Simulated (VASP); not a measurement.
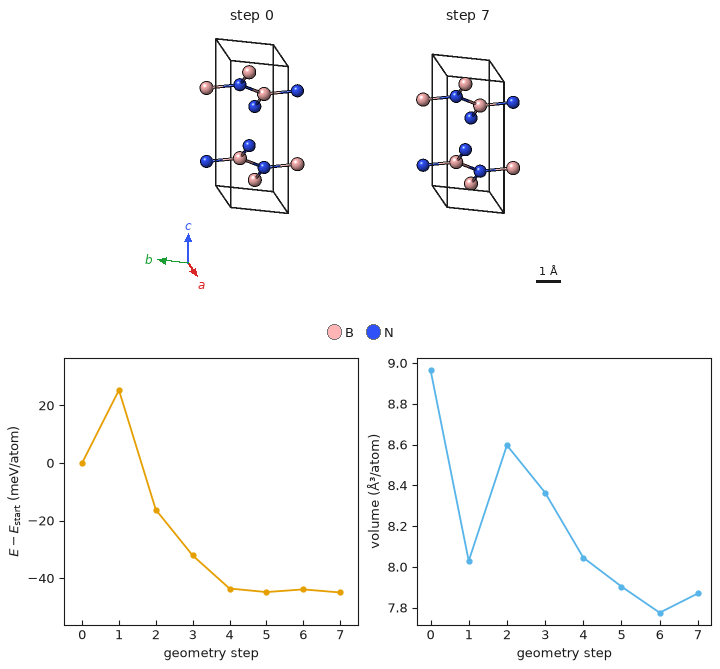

First and last geometry of a relaxation of a crystal of BN (set up in P6_3/mmc), with the history of the run. A ball-and-stick model of the cell of the calculation, seen from a free direction.

The run lets cell and atoms move.

Theory: Kohn-Sham DFT of a periodic cell, LDA, VASP PAW LDA potentials, recommended (VASP 6.6.1).

The input:
```
SYSTEM = BN
PREC = Accurate
ENCUT = 350
EDIFF = 1E-7
ISMEAR = 0
SIGMA = 0.02
LREAL = .FALSE.
LASPH = .TRUE.
NELM = 80
ALGO = Normal
ISIF = 3
LWAVE = .FALSE.
LCHARG = .FALSE.
GGA = CA
IBRION = 2
NSW = 80
EDIFFG = -0.002
KPAR = 4
```

Run as
```bash
cat potpaw_LDA.64/B/POTCAR potpaw_LDA.64/N/POTCAR > POTCAR
mpirun -np 4 vasp_std > vasp.out
```

> Did the run converge, and what did it change?

It converged. No atom moves by more than 0.005 Å relative to the cell. The volume changes by −12.2 %, with a = b 2.498 → 2.475 Å (−0.9 %), c 6.636 → 5.932 Å (−10.6 %). Some distances before and after: B–N 1.442 → 1.429 Å. The space group stays P6_3/mmc (No. 194). Over 7 geometry steps the energy falls by 45.0 meV per atom. All forces vanish by symmetry, so only the cell relaxes. Pressure: −13.38 GPa at the start and −0.01 GPa at the end. At step 1 the optimiser overshot: the energy rose above the start, and later steps came back. The volume changes by over a tenth within one run on a fixed set of plane waves, so the end point should be relaxed again from the new cell.

Limits of the set-up: layers or molecules are held without a dispersion correction, so any spacing between them is unreliable.

Cost: the LDA cell relaxation behind this (4 atoms in its input) took 9.9 s (wall time) on 4 MPI ranks of Intel Xeon Platinum 8375C (Ice Lake). The host was shared with other jobs.

A second look at the settings:

There is a fault in the input of the VASP run above. ENCUT = 350 eV lies below the default cutoff (ENMAX) of the N potential. An incomplete basis shows most in the stress, where it acts as a false pressure (Pulay stress), and so also in a relaxed cell. The usual choice for stresses is about 1.3 times the largest ENMAX.

The run was repeated with this line in the INCAR, and nothing else changed:

```
ENCUT = 520
```

|  | first run | second run |
| --- | --- | --- |
| relaxed volume per atom (Å³) | 7.87 | 8.68 |
| relaxed length of the first cell vector (Å) | 2.475 | 2.491 |
| relaxed length of the third cell vector (Å) | 5.932 | 6.461 |
| gap on the k mesh (eV) | 4.12 | 4.20 |

With the change the relaxed volume per atom grows by 0.81 Å³ (10 %) and the gap rises by 0.08 eV. As far as this setting goes, the second run's values are the better ones. The other settings and the input cell are as before, and weren't tested.

Both runs used VASP 6.6.1, the later one in a build with local bug fixes that don't change this comparison. The second took 49 s on one core of an Intel Xeon 6975P-C, on a shared host.
